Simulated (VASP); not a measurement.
AlN: geometry relaxation (part 3 of 3)

The same run, continued: AlN (P6₃mc, 4 atoms in the cell); Kohn-Sham DFT of a periodic cell, PBE, VASP PAW PBE potentials, recommended, no spin polarisation (VASP 6.6.1); cutoff 250 eV, 12×12×6 k-mesh, Gaussian smearing of 0.02 eV. The structure derives from an entry of the Crystallography Open Database.

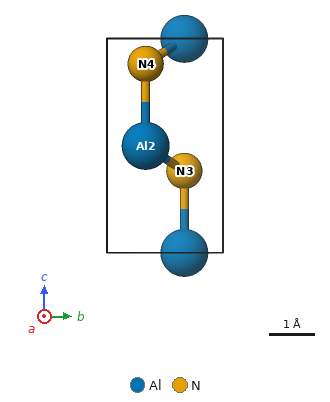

*The geometry at step 5, counting from 0 (ball-and-stick view of the cell of the calculation, along the a axis; atoms are numbered from 1 in the order of the input).*

Parts of OUTCAR, continued:
```
  FORCE on cell =-STRESS in cart. coord.  units (eV):
  Direction    XX          YY          ZZ          XY          YZ          ZX
  --------------------------------------------------------------------------------------
  -------------------------------------------------------------------------------------
  Total       -0.0240252     -0.0240252     -0.0319441      0.0000000      0.0000000      0.0000000
  in kB       -1.0392901     -1.0392901     -1.3818464      0.0000000      0.0000000      0.0000000
  external PRESSURE =      -1.1534755 kB  Pullay stress =       0.0000000 kB

 VOLUME and BASIS-vectors are now :
 -----------------------------------------------------------------------------
  energy-cutoff  :      250.00
  volume of cell :       37.04
      direct lattice vectors                 reciprocal lattice vectors
     2.997614607 -0.000000000  0.000000000     0.333598588  0.192603235 -0.000000000
    -1.498807303  2.596010398  0.000000000    -0.000000000  0.385206469  0.000000000
     0.000000000 -0.000000000  4.759471415    -0.000000000 -0.000000000  0.210107365

 POSITION                                       TOTAL-FORCE (eV/Angst)
 -----------------------------------------------------------------------------------
     -0.00000      1.73067      4.74860        -0.000000      0.000000     -0.000399
      1.49881      0.86534      2.36887        -0.000000      0.000000     -0.000399
     -0.00000      1.73067      1.81947         0.000000      0.000000      0.000399
      1.49881      0.86534      4.19920        -0.000000     -0.000000      0.000399
 -----------------------------------------------------------------------------------
    total drift:                               -0.000008      0.000004     -0.000351

  FREE ENERGIE OF THE ION-ELECTRON SYSTEM (eV)
  ---------------------------------------------------
  free  energy   TOTEN  =       -30.3534110290 eV

  energy  without entropy=      -30.3534110290  energy(sigma->0) =      -30.35341103

--------------------------------------- Ionic step       10  -------------------------------------------

 number of electron      16.0000006 magnetization

------------------------ aborting loop because EDIFF is reached ----------------------------------------

  FORCE on cell =-STRESS in cart. coord.  units (eV):
  Direction    XX          YY          ZZ          XY          YZ          ZX
  --------------------------------------------------------------------------------------
  -------------------------------------------------------------------------------------
  Total        0.0216381      0.0216381      0.0308563      0.0000000      0.0000000     -0.0000000
  in kB        0.9366000      0.9366000      1.3356114      0.0000000      0.0000000     -0.0000000
  external PRESSURE =       1.0696038 kB  Pullay stress =       0.0000000 kB

 VOLUME and BASIS-vectors are now :
 -----------------------------------------------------------------------------
  energy-cutoff  :      250.00
  volume of cell :       37.01
      direct lattice vectors                 reciprocal lattice vectors
     2.997157621 -0.000000000  0.000000000     0.333649453  0.192632601 -0.000000000
    -1.498578810  2.595614637 -0.000000000    -0.000000000  0.385265203  0.000000000
     0.000000000 -0.000000000  4.758005327    -0.000000000 -0.000000000  0.210172106

 POSITION                                       TOTAL-FORCE (eV/Angst)
 -----------------------------------------------------------------------------------
     -0.00000      1.73041      4.74711        -0.000000      0.000000     -0.003025
      1.49858      0.86520      2.36811        -0.000000      0.000000     -0.003025
     -0.00000      1.73041      1.81894        -0.000000      0.000000      0.003025
      1.49858      0.86520      4.19794         0.000000     -0.000000      0.003025
 -----------------------------------------------------------------------------------
    total drift:                               -0.000008      0.000004     -0.000978

  FREE ENERGIE OF THE ION-ELECTRON SYSTEM (eV)
  ---------------------------------------------------
  free  energy   TOTEN  =       -30.3534125345 eV

  energy  without entropy=      -30.3534125345  energy(sigma->0) =      -30.35341253

--------------------------------------- Ionic step       11  -------------------------------------------

 number of electron      16.0000006 magnetization

 Free energy of the ion-electron system (eV)
  ---------------------------------------------------
  ext. energy  EPLUGINS =         0.00000000
  ---------------------------------------------------
  free energy    TOTEN  =       -30.35341600 eV

  energy without entropy =      -30.35341600  energy(sigma->0) =      -30.35341600

 E-fermi :   7.6063     XC(G=0): -11.4547

 val. band max:        7.4942631898   @ k =   0.0000   0.0000   0.0000
 cond. band min:      12.5622359666   @ k =   0.0000   0.0000   0.0000
 fundamental gap:      5.0679727768
 Fermi energy:         7.6063223279

 k-point     1 :       0.0000    0.0000    0.0000
  band No.  band energies     occupation
      1      -8.7091      2.00000
      2      -6.1794      2.00000
      3       0.8179      2.00000
      4       6.4803      2.00000
      5       6.4804      2.00000
      6       7.1869      2.00000
      7       7.1869      2.00000
      8       7.4943      2.00000
      9      12.5622      0.00000
     10      15.0138      0.00000
     11      19.1279      0.00000
     12      19.3665      0.00000

 k-point     2 :       0.0833    0.0000    0.0000
  band No.  band energies     occupation
      1      -8.6089      2.00000
      2      -6.1221      2.00000
      3       0.9432      2.00000
      4       6.0324      2.00000
      5       6.3392      2.00000
      6       6.8043      2.00000
      7       7.1893      2.00000
      8       7.4609      2.00000
      9      12.9882      0.00000
     10      15.3993      0.00000
     11      18.5905      0.00000
     12      18.7405      0.00000

 k-point     3 :       0.1667    0.0000    0.0000
  band No.  band energies     occupation
      1      -8.3181      2.00000
      2      -5.9665      2.00000
      3       1.2936      2.00000
      4       4.9638      2.00000
      5       5.8803      2.00000
      6       6.0612      2.00000
      7       7.1491      2.00000
      8       7.3197      2.00000
      9      13.8546      0.00000
     10      16.0597      0.00000
     11      17.2390      0.00000
     12      18.0837      0.00000

 k-point     4 :       0.2500    0.0000    0.0000
  band No.  band energies     occupation
      1      -7.8625      2.00000
      2      -5.7629      2.00000
      3       1.8467      2.00000
      4       3.6450      2.00000
      5       4.8401      2.00000
      6       5.7046      2.00000
      7       7.0094      2.00000
      8       7.0351      2.00000
      9      14.4128      0.00000
     10      15.6008      0.00000
     11      16.2766      0.00000
     12      18.5732      0.00000

 k-point     5 :       0.3333    0.0000    0.0000
  band No.  band energies     occupation
      1      -7.2960      2.00000
      2      -5.5977      2.00000
      3       2.4660      2.00000
      4       2.6133      2.00000
      5       3.8651      2.00000
      6       5.3993      2.00000
      7       6.5650      2.00000
      8       6.9270      2.00000
      9      14.1797      0.00000
     10      14.5458      0.00000
     11      16.3850      0.00000
     12      18.7833      0.00000

 [... the levels of 18 k-points are left out ...]

 k-point    24 :       0.3333    0.0000    0.1667
  band No.  band energies     occupation
      1      -7.2005      2.00000
      2      -5.7336      2.00000
      3       2.0441      2.00000
      4       3.1637      2.00000
      5       3.8212      2.00000
      6       5.4791      2.00000
      7       6.6368      2.00000
      8       6.7841      2.00000
      9      13.7645      0.00000
     10      14.5539      0.00000
     11      16.9147      0.00000
     12      18.5879      0.00000

 [... further k-points ...]

------------------------ aborting loop because EDIFF is reached ----------------------------------------

  FORCE on cell =-STRESS in cart. coord.  units (eV):
  Direction    XX          YY          ZZ          XY          YZ          ZX
  --------------------------------------------------------------------------------------
  -------------------------------------------------------------------------------------
  Total        0.0002106      0.0002106      0.0037193      0.0000000      0.0000000      0.0000000
  in kB        0.0091154      0.0091154      0.1609461      0.0000000      0.0000000      0.0000000
  external PRESSURE =       0.0597256 kB  Pullay stress =       0.0000000 kB

 VOLUME and BASIS-vectors are now :
 -----------------------------------------------------------------------------
  energy-cutoff  :      250.00
  volume of cell :       37.02
      direct lattice vectors                 reciprocal lattice vectors
     2.997360108 -0.000000000  0.000000000     0.333626913  0.192619588 -0.000000000
    -1.498680054  2.595789996  0.000000000    -0.000000000  0.385239176  0.000000000
     0.000000000 -0.000000000  4.758654939    -0.000000000 -0.000000000  0.210143415

 POSITION                                       TOTAL-FORCE (eV/Angst)
 -----------------------------------------------------------------------------------
     -0.00000      1.73053      4.74777        -0.000000      0.000000     -0.001884
      1.49868      0.86526      2.36844        -0.000000      0.000000     -0.001884
     -0.00000      1.73053      1.81917         0.000000     -0.000000      0.001884
      1.49868      0.86526      4.19850        -0.000000      0.000000      0.001884
 -----------------------------------------------------------------------------------
    total drift:                               -0.000008      0.000004     -0.000858

  FREE ENERGIE OF THE ION-ELECTRON SYSTEM (eV)
  ---------------------------------------------------
  free  energy   TOTEN  =       -30.3534159967 eV

  energy  without entropy=      -30.3534159967  energy(sigma->0) =      -30.35341600

 reached required accuracy - stopping structural energy minimisation
```

CONTCAR:
```
AlN
   1.00000000000000
     2.9973601075117799   -0.0000000000000000    0.0000000000000000
    -1.4986800537558900    2.5957899956370785    0.0000000000000000
     0.0000000000000000   -0.0000000000000000    4.7586549387437822
  Al              N
     2     2
Direct
     0.3333333300000021    0.6666666699999979    0.9977127362503623
     0.6666666699999979    0.3333333300000021    0.4977127362503622
     0.3333333300000021    0.6666666699999979    0.3822872637496403
     0.6666666699999979    0.3333333300000021    0.8822872637496403

  0.00000000E+00  0.00000000E+00  0.00000000E+00
  0.00000000E+00  0.00000000E+00  0.00000000E+00
  0.00000000E+00  0.00000000E+00  0.00000000E+00
  0.00000000E+00  0.00000000E+00  0.00000000E+00
```

Trajectory as extended XYZ (Å, eV, eV/Å), 11 frames, from step=0 to step=10:
```
4
Lattice="3.1130 0.0000 0.0000 -1.5565 2.6959 0.0000 0.0000 0.0000 4.9810" Properties=species:S:1:pos:R:3:forces:R:3 step=0 energy=-29.75606
Al    0.0000    1.7973    0.0000    0.0000   0.0000  -0.1252
Al    1.5565    0.8986    2.4905    0.0000   0.0000  -0.1252
N     0.0000    1.7973    1.8928    0.0000   0.0000   0.1252
N     1.5565    0.8986    4.3833    0.0000   0.0000   0.1252
4
Lattice="2.7469 0.0000 0.0000 -1.3735 2.3789 -0.0000 0.0000 -0.0000 4.4215" Properties=species:S:1:pos:R:3:forces:R:3 step=1 energy=-27.45228
Al    0.0000    1.5859    4.4162    0.0000   0.0000   0.0927
Al    1.3735    0.7930    2.2054    0.0000   0.0000   0.0927
N     0.0000    1.5859    1.6855    0.0000   0.0000  -0.0927
N     1.3735    0.7930    3.8963    0.0000   0.0000  -0.0927
4
Lattice="2.9987 0.0000 0.0000 -1.4994 2.5970 -0.0000 0.0000 -0.0000 4.8064" Properties=species:S:1:pos:R:3:forces:R:3 step=2 energy=-30.34540
Al    0.0000    1.7313    4.8051    0.0000   0.0000  -0.1339
Al    1.4994    0.8657    2.4019    0.0000   0.0000  -0.1339
N     0.0000    1.7313    1.8277    0.0000   0.0000   0.1339
N     1.4994    0.8657    4.2309    0.0000   0.0000   0.1339
4
Lattice="2.9901 0.0000 0.0000 -1.4950 2.5895 -0.0000 0.0000 -0.0000 4.7931" Properties=species:S:1:pos:R:3:forces:R:3 step=3 energy=-30.34977
Al    0.0000    1.7263    4.7917    0.0000   0.0000  -0.1322
Al    1.4950    0.8632    2.3951    0.0000   0.0000  -0.1322
N     0.0000    1.7263    1.8228    0.0000   0.0000   0.1322
N     1.4950    0.8632    4.2194    0.0000   0.0000   0.1322
4
Lattice="2.9876 0.0000 0.0000 -1.4938 2.5874 -0.0000 0.0000 -0.0000 4.7894" Properties=species:S:1:pos:R:3:forces:R:3 step=4 energy=-30.34988
Al    0.0000    1.7249    4.7879    0.0000   0.0000  -0.1316
Al    1.4938    0.8625    2.3932    0.0000   0.0000  -0.1316
N     0.0000    1.7249    1.8215    0.0000   0.0000   0.1316
N     1.4938    0.8625    4.2161    0.0000   0.0000   0.1316
4
Lattice="2.9909 -0.0000 0.0000 -1.4955 2.5902 -0.0000 0.0000 -0.0000 4.7778" Properties=species:S:1:pos:R:3:forces:R:3 step=5 energy=-30.35235
Al    0.0000    1.7268    4.7708    0.0000   0.0000  -0.0062
Al    1.4955    0.8634    2.3819    0.0000   0.0000  -0.0062
N     0.0000    1.7268    1.8226    0.0000   0.0000   0.0062
N     1.4955    0.8634    4.2115    0.0000   0.0000   0.0062
4
Lattice="2.9928 -0.0000 0.0000 -1.4964 2.5918 -0.0000 0.0000 -0.0000 4.7713" Properties=species:S:1:pos:R:3:forces:R:3 step=6 energy=-30.35270
Al    0.0000    1.7279    4.7611    0.0000   0.0000   0.0608
Al    1.4964    0.8639    2.3755    0.0000   0.0000   0.0608
N     0.0000    1.7279    1.8232    0.0000   0.0000  -0.0608
N     1.4964    0.8639    4.2088    0.0000   0.0000  -0.0608
4
Lattice="3.0012 -0.0000 0.0000 -1.5006 2.5991 0.0000 0.0000 -0.0000 4.7509" Properties=species:S:1:pos:R:3:forces:R:3 step=7 energy=-30.35303
Al    0.0000    1.7327    4.7395    0.0000   0.0000  -0.0453
Al    1.5006    0.8664    2.3640    0.0000   0.0000  -0.0453
N     0.0000    1.7327    1.8167    0.0000   0.0000   0.0453
N     1.5006    0.8664    4.1922    0.0000   0.0000   0.0453
4
Lattice="2.9976 -0.0000 0.0000 -1.4988 2.5960 0.0000 0.0000 -0.0000 4.7595" Properties=species:S:1:pos:R:3:forces:R:3 step=8 energy=-30.35341
Al    0.0000    1.7307    4.7486    0.0000   0.0000  -0.0004
Al    1.4988    0.8653    2.3689    0.0000   0.0000  -0.0004
N     0.0000    1.7307    1.8195    0.0000   0.0000   0.0004
N     1.4988    0.8653    4.1992    0.0000   0.0000   0.0004
4
Lattice="2.9972 -0.0000 0.0000 -1.4986 2.5956 -0.0000 0.0000 -0.0000 4.7580" Properties=species:S:1:pos:R:3:forces:R:3 step=9 energy=-30.35341
Al    0.0000    1.7304    4.7471    0.0000   0.0000  -0.0030
Al    1.4986    0.8652    2.3681    0.0000   0.0000  -0.0030
N     0.0000    1.7304    1.8189    0.0000   0.0000   0.0030
N     1.4986    0.8652    4.1979    0.0000   0.0000   0.0030
4
Lattice="2.9974 -0.0000 0.0000 -1.4987 2.5958 0.0000 0.0000 -0.0000 4.7587" Properties=species:S:1:pos:R:3:forces:R:3 step=10 energy=-30.35342
Al    0.0000    1.7305    4.7478    0.0000   0.0000  -0.0019
Al    1.4987    0.8653    2.3684    0.0000   0.0000  -0.0019
N     0.0000    1.7305    1.8192    0.0000   0.0000   0.0019
N     1.4987    0.8653    4.1985    0.0000   0.0000   0.0019
```

This output came from the following input.

INCAR:
```
PREC     = Accurate       # precision mode
ENCUT    = 250            # plane-wave cutoff, eV
EDIFF    = 1E-7           # SCF threshold, eV
ISMEAR   = 0              # smearing method
SIGMA    = 0.02           # smearing width, eV
LREAL    = False          # projectors in reciprocal space
LASPH    = True           # aspherical terms in the spheres
NELM     = 80             # most SCF steps
ALGO     = Normal         # electronic algorithm
ISIF     = 3              # what is computed and relaxed
LWAVE    = False          # write WAVECAR
LCHARG   = False          # write CHGCAR
GGA      = PE             # functional
IBRION   = 2              # ionic algorithm
NSW      = 80             # ionic steps
EDIFFG   = -0.002         # ionic threshold
KPAR     = 4
```

KPOINTS:
```
Automatic mesh
0
Gamma
  12 12 6
```

POSCAR:
```
AlN
1.0
    3.1130000000      0.0000000000      0.0000000000
   -1.5565000000      2.6959370800      0.0000000000
    0.0000000000      0.0000000000      4.9810000000
Al N
2 2
Direct
    0.3333333300      0.6666666700      0.0000000000
    0.6666666700      0.3333333300      0.5000000000
    0.3333333300      0.6666666700      0.3800000000
    0.6666666700      0.3333333300      0.8800000000
```

Launched with:
```bash
cat potpaw_PBE.64/Al/POTCAR potpaw_PBE.64/N/POTCAR > POTCAR
mpirun -np 4 vasp_std > vasp.out
```

Results in brief:

- outcome: converged
- space group (tolerance 0.01 Å): P6₃mc (186)
- electrons treated: 16
- free energy: −30.3534 eV
- gap on the k-point mesh: 5.07 eV
- pressure: 0.01 GPa
- final volume: 37.02 Å³
- largest force (length of the vector) at the end: 0.002 eV/Å
- final cell: a = 2.997 Å, b = 2.997 Å, c = 4.759 Å, α = 90.00°, β = 90.00°, γ = 120.00°
- hardware: 4 threads of Intel Xeon @ 2.50GHz (Skylake/Cascade Lake), 176 GiB of memory available, shared host
- wall time: 22 s (CPU time 88 s)
- peak memory: 0.13 GiB

The volume changed by more than 5 % on the plane waves of the start, so the result carries a basis error; a second relaxation from the end is advised.

Refining the calculation:

There is a fault in the input of the VASP run above. ENCUT = 250 eV lies below the default cutoff (ENMAX) of the N potential. An incomplete basis shows most in the stress, where it acts as a false pressure (Pulay stress), and so also in a relaxed cell. The usual choice for stresses is about 1.3 times the largest ENMAX.

So the calculation was run again with this line in the INCAR, all else as before:

```
ENCUT = 520
```

|  | first run | second run |
| --- | --- | --- |
| relaxed volume per atom (Å³) | 9.26 | 10.63 |
| relaxed length of the first cell vector (Å) | 2.997 | 3.129 |
| relaxed length of the third cell vector (Å) | 4.759 | 5.016 |
| gap on the k mesh (eV) | 5.07 | 4.06 |

With the change the relaxed volume per atom grows by 1.37 Å³ (15 %) and the gap falls by 1.01 eV. As far as this setting goes, the second run's values are the better ones. The other settings and the input cell are as before, and weren't tested.

Both runs used VASP 6.6.1, the later one in a build with local bug fixes that don't change this comparison. The second took 46 s on one core of an Intel Xeon 6975P-C, on a shared host.
